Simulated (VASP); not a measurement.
Geometry relaxation, with input and output: ZrC (part 2 of 2)

Continued. System: ZrC (Fm-3m, 2 atoms in the cell). Method: Kohn-Sham DFT of a periodic cell, PBE, VASP PAW PBE potentials, recommended, no spin polarisation (VASP 6.6.1); cutoff 350 eV, 16×16×16 k-mesh, Gaussian smearing of 0.1 eV. The structure derives from an entry of the Crystallography Open Database.

Geometry of the input (Å; fractional positions):
```
-0.0000  2.3455  2.3455
2.3455  0.0000  2.3455
2.3455  2.3455  -0.0000
Zr 0.5000  0.5000  0.5000
C  0.0000  0.0000  0.0000
```

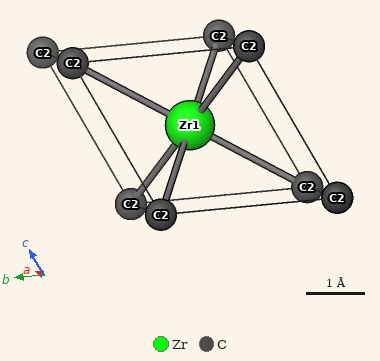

The geometry at step 1, counting from 0 (ball-and-stick view of the cell of the calculation, seen at an oblique angle; atoms are numbered from 1 in the order of the input).

Parts of OUTCAR, continued:
```
--------------------------------------- Ionic step        1  -------------------------------------------

 number of electron      16.0000001 magnetization

 Free energy of the ion-electron system (eV)
  ---------------------------------------------------
  ext. energy  EPLUGINS =         0.00000000
  ---------------------------------------------------
  free energy    TOTEN  =       -19.46138756 eV

  energy without entropy =      -19.45950614  energy(sigma->0) =      -19.46044685

------------------------ aborting loop because EDIFF is reached ----------------------------------------

  FORCE on cell =-STRESS in cart. coord.  units (eV):
  Direction    XX          YY          ZZ          XY          YZ          ZX
  --------------------------------------------------------------------------------------
  -------------------------------------------------------------------------------------
  Total       -0.0544104     -0.0544104     -0.0544104      0.0000000     -0.0000000     -0.0000000
  in kB       -3.3780443     -3.3780443     -3.3780443      0.0000000     -0.0000000     -0.0000000
  external PRESSURE =      -3.3780443 kB  Pullay stress =       0.0000000 kB

 VOLUME and BASIS-vectors are now :
 -----------------------------------------------------------------------------
  energy-cutoff  :      350.00
  volume of cell :       25.81
      direct lattice vectors                 reciprocal lattice vectors
     0.000000000  2.345483460  2.345483460    -0.213175667  0.213175667  0.213175667
     2.345483460  0.000000000  2.345483460     0.213175667 -0.213175667  0.213175667
     2.345483460  2.345483460  0.000000000     0.213175667  0.213175667 -0.213175667

 POSITION                                       TOTAL-FORCE (eV/Angst)
 -----------------------------------------------------------------------------------
      2.34548      2.34548      2.34548         0.000000     -0.000000      0.000000
      0.00000      0.00000      0.00000        -0.000000      0.000000     -0.000000
 -----------------------------------------------------------------------------------
    total drift:                                0.000000      0.000000      0.000000

  FREE ENERGIE OF THE ION-ELECTRON SYSTEM (eV)
  ---------------------------------------------------
  free  energy   TOTEN  =       -19.4613875588 eV

  energy  without entropy=      -19.4595061365  energy(sigma->0) =      -19.46044685

--------------------------------------- Ionic step        2  -------------------------------------------

 number of electron      16.0000001 magnetization

------------------------ aborting loop because EDIFF is reached ----------------------------------------

  FORCE on cell =-STRESS in cart. coord.  units (eV):
  Direction    XX          YY          ZZ          XY          YZ          ZX
  --------------------------------------------------------------------------------------
  -------------------------------------------------------------------------------------
  Total        0.0998854      0.0998854      0.0998854     -0.0000000      0.0000000      0.0000000
  in kB        6.2258197      6.2258197      6.2258197     -0.0000000      0.0000000      0.0000000
  external PRESSURE =       6.2258197 kB  Pullay stress =       0.0000000 kB

 VOLUME and BASIS-vectors are now :
 -----------------------------------------------------------------------------
  energy-cutoff  :      350.00
  volume of cell :       25.70
      direct lattice vectors                 reciprocal lattice vectors
     0.000000000  2.342405128  2.342405128    -0.213455817  0.213455817  0.213455817
     2.342405128  0.000000000  2.342405128     0.213455817 -0.213455817  0.213455817
     2.342405128  2.342405128  0.000000000     0.213455817  0.213455817 -0.213455817

 POSITION                                       TOTAL-FORCE (eV/Angst)
 -----------------------------------------------------------------------------------
      2.34241      2.34241      2.34241         0.000000      0.000000      0.000000
      2.34241      0.00000      2.34241        -0.000000     -0.000000     -0.000000
 -----------------------------------------------------------------------------------
    total drift:                                0.000000      0.000000      0.000000

  FREE ENERGIE OF THE ION-ELECTRON SYSTEM (eV)
  ---------------------------------------------------
  free  energy   TOTEN  =       -19.4613014177 eV

  energy  without entropy=      -19.4594425250  energy(sigma->0) =      -19.46037197

--------------------------------------- Ionic step        3  -------------------------------------------

 number of electron      16.0000001 magnetization

 Free energy of the ion-electron system (eV)
  ---------------------------------------------------
  ext. energy  EPLUGINS =         0.00000000
  ---------------------------------------------------
  free energy    TOTEN  =       -19.46142660 eV

  energy without entropy =      -19.45955324  energy(sigma->0) =      -19.46048992

 E-fermi :   9.6957     XC(G=0): -12.1701

 val. band max:        9.6824175013   @ k =   0.3125   0.2500   0.0000
 cond. band min:       9.7077035160   @ k =   0.4375   0.4375   0.0000
 fundamental gap:      0.0252860146
 Fermi energy:         9.6956894381

 k-point     1 :       0.0000    0.0000    0.0000
  band No.  band energies     occupation
      1     -38.3650      2.00000
      2     -16.0757      2.00000
      3     -16.0757      2.00000
      4     -16.0757      2.00000
      5      -1.6406      2.00000
      6      10.6434      0.00000
      7      10.6434      0.00000
      8      10.6434      0.00000
      9      10.8021      0.00000
     10      10.8021      0.00000
     11      10.8021      0.00000
     12      12.5376      0.00000

 k-point     2 :       0.0625    0.0000    0.0000
  band No.  band energies     occupation
      1     -38.3610      2.00000
      2     -16.1115      2.00000
      3     -16.0784      2.00000
      4     -16.0784      2.00000
      5      -1.5496      2.00000
      6       9.8985      0.00413
      7      10.0977      0.00000
      8      10.0977      0.00000
      9      11.0180      0.00000
     10      11.0180      0.00000
     11      11.3468      0.00000
     12      13.0607      0.00000

 k-point     3 :       0.1250    0.0000    0.0000
  band No.  band energies     occupation
      1     -38.3497      2.00000
      2     -16.2131      2.00000
      3     -16.0871      2.00000
      4     -16.0871      2.00000
      5      -1.2885      2.00000
      6       8.9409      2.00000
      7       9.3134      2.00000
      8       9.3134      2.00000
      9      11.3085      0.00000
     10      11.3085      0.00000
     11      11.7750      0.00000
     12      14.1089      0.00000

 k-point     4 :       0.1875    0.0000    0.0000
  band No.  band energies     occupation
      1     -38.3327      2.00000
      2     -16.3614      2.00000
      3     -16.1003      2.00000
      4     -16.1003      2.00000
      5      -0.8828      2.00000
      6       7.9355      2.00000
      7       8.5677      2.00000
      8       8.5677      2.00000
      9      11.7344      0.00000
     10      11.7344      0.00000
     11      12.1247      0.00000
     12      15.3110      0.00000

 k-point     5 :       0.2500    0.0000    0.0000
  band No.  band energies     occupation
      1     -38.3127      2.00000
      2     -16.5319      2.00000
      3     -16.1162      2.00000
      4     -16.1162      2.00000
      5      -0.3701      2.00000
      6       6.9477      2.00000
      7       7.9263      2.00000
      8       7.9263      2.00000
      9      12.2860      0.00000
     10      12.2860      0.00000
     11      12.5102      0.00000
     12      16.5502      0.00000

 [... the levels of 18 k-points are left out ...]

 k-point    24 :      -0.0625    0.0625    0.0000
  band No.  band energies     occupation
      1     -38.3546      2.00000
      2     -16.1614      2.00000
      3     -16.0984      2.00000
      4     -16.0771      2.00000
      5      -1.4042      2.00000
      6       9.3096      2.00000
      7       9.5194      1.98735
      8       9.6674      1.31104
      9      10.9460      0.00000
     10      11.5747      0.00000
     11      11.6579      0.00000
     12      13.1703      0.00000

 [... further k-points ...]

------------------------ aborting loop because EDIFF is reached ----------------------------------------

  FORCE on cell =-STRESS in cart. coord.  units (eV):
  Direction    XX          YY          ZZ          XY          YZ          ZX
  --------------------------------------------------------------------------------------
  -------------------------------------------------------------------------------------
  Total        0.0009671      0.0009671      0.0009671     -0.0000000      0.0000000      0.0000000
  in kB        0.0601299      0.0601299      0.0601299     -0.0000000      0.0000000      0.0000000
  external PRESSURE =       0.0601299 kB  Pullay stress =       0.0000000 kB

 VOLUME and BASIS-vectors are now :
 -----------------------------------------------------------------------------
  energy-cutoff  :      350.00
  volume of cell :       25.77
      direct lattice vectors                 reciprocal lattice vectors
     0.000000000  2.344374209  2.344374209    -0.213276532  0.213276532  0.213276532
     2.344374209  0.000000000  2.344374209     0.213276532 -0.213276532  0.213276532
     2.344374209  2.344374209  0.000000000     0.213276532  0.213276532 -0.213276532

 POSITION                                       TOTAL-FORCE (eV/Angst)
 -----------------------------------------------------------------------------------
      2.34437      2.34437      2.34437        -0.000000     -0.000000     -0.000000
      0.00000      0.00000      0.00000         0.000000      0.000000      0.000000
 -----------------------------------------------------------------------------------
    total drift:                                0.000000      0.000000      0.000000

  FREE ENERGIE OF THE ION-ELECTRON SYSTEM (eV)
  ---------------------------------------------------
  free  energy   TOTEN  =       -19.4614266008 eV

  energy  without entropy=      -19.4595532357  energy(sigma->0) =      -19.46048992

 reached required accuracy - stopping structural energy minimisation
```

CONTCAR:
```
ZrC
   1.00000000000000
     0.0000000000000000    2.3443742088444619    2.3443742088444619
     2.3443742088444619    0.0000000000000000    2.3443742088444619
     2.3443742088444619    2.3443742088444619    0.0000000000000000
  Zr              C
     1     1
Direct
     0.5000000000000000    0.5000000000000000    0.5000000000000000
     0.0000000000000000    0.0000000000000000    0.0000000000000000

  0.00000000E+00  0.00000000E+00  0.00000000E+00
  0.00000000E+00  0.00000000E+00  0.00000000E+00
```

Trajectory as extended XYZ (Å, eV, eV/Å), 3 frames, from step=0 to step=2:
```
2
Lattice="0.0000 2.3455 2.3455 2.3455 0.0000 2.3455 2.3455 2.3455 0.0000" Properties=species:S:1:pos:R:3:forces:R:3 step=0 energy=-19.46139
Zr    2.3455    2.3455    2.3455    0.0000   0.0000   0.0000
C     0.0000    0.0000    0.0000    0.0000   0.0000   0.0000
2
Lattice="0.0000 2.3424 2.3424 2.3424 0.0000 2.3424 2.3424 2.3424 0.0000" Properties=species:S:1:pos:R:3:forces:R:3 step=1 energy=-19.46130
Zr    2.3424    2.3424    2.3424    0.0000   0.0000   0.0000
C     2.3424    0.0000    2.3424    0.0000   0.0000   0.0000
2
Lattice="0.0000 2.3444 2.3444 2.3444 0.0000 2.3444 2.3444 2.3444 0.0000" Properties=species:S:1:pos:R:3:forces:R:3 step=2 energy=-19.46143
Zr    2.3444    2.3444    2.3444    0.0000   0.0000   0.0000
C     0.0000    0.0000    0.0000    0.0000   0.0000   0.0000
```

Key numbers:

```json
{"quantity": "outcome", "value": "converged"}
{"quantity": "space group (tolerance 0.01 Å)", "value": "Fm-3m (225)"}
{"quantity": "electrons treated", "value": "16"}
{"quantity": "free energy", "value": "−19.4614 eV"}
{"quantity": "Fermi energy", "value": "9.696 eV"}
{"quantity": "gap on the k-point mesh", "value": "none (metallic)"}
{"quantity": "pressure", "value": "0.01 GPa"}
{"quantity": "final volume", "value": "25.77 Å³"}
{"quantity": "largest force (length of the vector) at the end", "value": "under 0.001 eV/Å"}
{"quantity": "final cell", "value": "a = 3.315 Å, b = 3.315 Å, c = 3.315 Å, α = 60.00°, β = 60.00°, γ = 60.00°"}
{"quantity": "hardware", "value": "1 thread of Intel Xeon (Granite Rapids), 176 GiB of memory available, shared host"}
{"quantity": "wall time", "value": "21 s"}
{"quantity": "peak memory", "value": "0.15 GiB"}
```

Follow-up:

There is a fault in the input of the VASP run above. ENCUT = 350 eV lies below the default cutoff (ENMAX) of the C potential. An incomplete basis shows most in the stress, where it acts as a false pressure (Pulay stress), and so also in a relaxed cell. The usual choice for stresses is about 1.3 times the largest ENMAX.

So the calculation was run again with this line in the INCAR, and nothing else changed:

```
ENCUT = 520
```

|  | first run | second run |
| --- | --- | --- |
| relaxed volume per atom (Å³) | 12.88 | 13.06 |
| relaxed length of the first cell vector (Å) | 3.315 | 3.331 |

With the change the relaxed volume per atom grows by 0.18 Å³ (1.4 %). As far as this setting goes, the second run's values are the better ones. The other settings and the input cell are as before, and weren't tested.

Both runs used VASP 6.6.1, the later one in a build with local bug fixes that don't change this comparison. The second took 69 s on one core of an Intel Xeon 6975P-C, on a shared host.

The run was launched with:

```sh
cat potpaw_PBE.64/Zr_sv/POTCAR potpaw_PBE.64/C/POTCAR > POTCAR
mpirun -np 1 vasp_std > vasp.out
```
